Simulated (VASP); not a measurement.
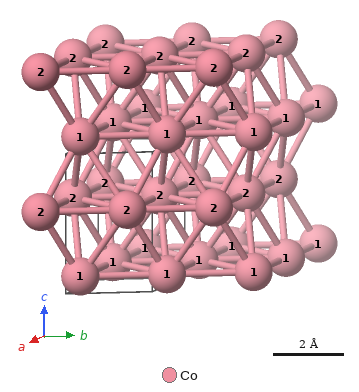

Starting structure of solid Co (set up in P6_3/mmc). A ball-and-stick model of the cell of the calculation, repeated 3 × 3 × 2 with one cell outlined, seen slightly off an axis.

The run lets cell and atoms move.

These are results of VASP 6.6.1, Kohn-Sham DFT of a periodic cell, PBE, VASP PAW PBE potentials, recommended, not measurements.

Input
```
SYSTEM = Co
PREC = Accurate
ENCUT = 200
EDIFF = 1E-7
ISMEAR = 0
SIGMA = 0.1
LREAL = .FALSE.
LASPH = .TRUE.
NELM = 120
ALGO = Normal
ISIF = 3
LWAVE = .FALSE.
LCHARG = .FALSE.
ISPIN = 2
MAGMOM = 1.5 1.5
LORBIT = 11
LMAXMIX = 4
GGA = PE
IBRION = 2
NSW = 80
EDIFFG = -0.002
```

Run as
```bash
cat potpaw_PBE.64/Co/POTCAR > POTCAR
mpirun -np 1 vasp_std > vasp.out
```

The structure:
```xyz
2
Lattice="2.5074 0.0000 0.0000 -1.2537 2.1715 0.0000 0.0000 0.0000 4.0699" Properties=species:S:1:pos:R:3 pbc="T T T"
Co    0.0000    1.4476    1.0175
Co    1.2537    0.7238    3.0524
```

Predict the outcome.

The atoms keep their places relative to the cell (all moves are under 0.005 Å). Cell: a = b 2.507 → 2.351 Å (−6.2 %), c 4.070 → 3.800 Å (−6.6 %). Volume −17.9 %. Some distances before and after: Co1–Co2 2.497 → 2.335 Å, Co1–Co1 2.507 → 2.351 Å. The space group stays P6_3/mmc (No. 194). The energy falls by 571 meV per atom in 9 geometry steps. All forces vanish by symmetry, so only the cell relaxes. Pressure: −117.38 GPa at the start and 0.03 GPa at the end. At step 1 the optimiser overshot: the energy rose above the start, and the next steps came back. The volume changes by over a tenth within one run on a fixed set of plane waves, so the end point should be relaxed again from the new cell.

After the run, drawn alike:

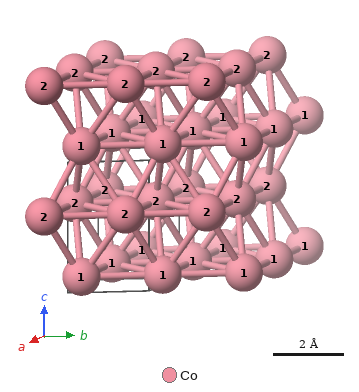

Timing: the PBE cell relaxation behind this (2 atoms in its input) took 5.3 min (wall time) on one MPI rank of Intel Xeon Platinum 8259CL (Skylake/Cascade Lake). The host was shared, so the time is rough.

Follow-up:

There is a fault in the input of the VASP run above. ENCUT = 200 eV lies below the default cutoff (ENMAX) of the Co potential. An incomplete basis shows most in the stress, where it acts as a false pressure (Pulay stress), and so also in a relaxed cell. The usual choice for stresses is about 1.3 times the largest ENMAX.

So the calculation was run again with this line in the INCAR, all else as before:

```
ENCUT = 360
```

|  | first run | second run |
| --- | --- | --- |
| relaxed volume per atom (Å³) | 9.09 | 10.79 |
| relaxed length of the first cell vector (Å) | 2.351 | 2.489 |
| relaxed length of the third cell vector (Å) | 3.800 | 4.023 |
| size of the cell's net moment (μB) | 0.00 | 3.19 |

With the change the net moment rises by 3.19 μB and the relaxed volume per atom grows by 1.70 Å³ (19 %). The two runs also end with different moments, so these changes may include one of magnetic state. The table's cell vectors are those of the input file, which needn't be the axes named or drawn above.

Both runs used VASP 6.6.1, the later one in a build with local bug fixes that don't change this comparison. The second took 276 s on one core of an Intel Xeon Platinum 8259CL, on a shared host.
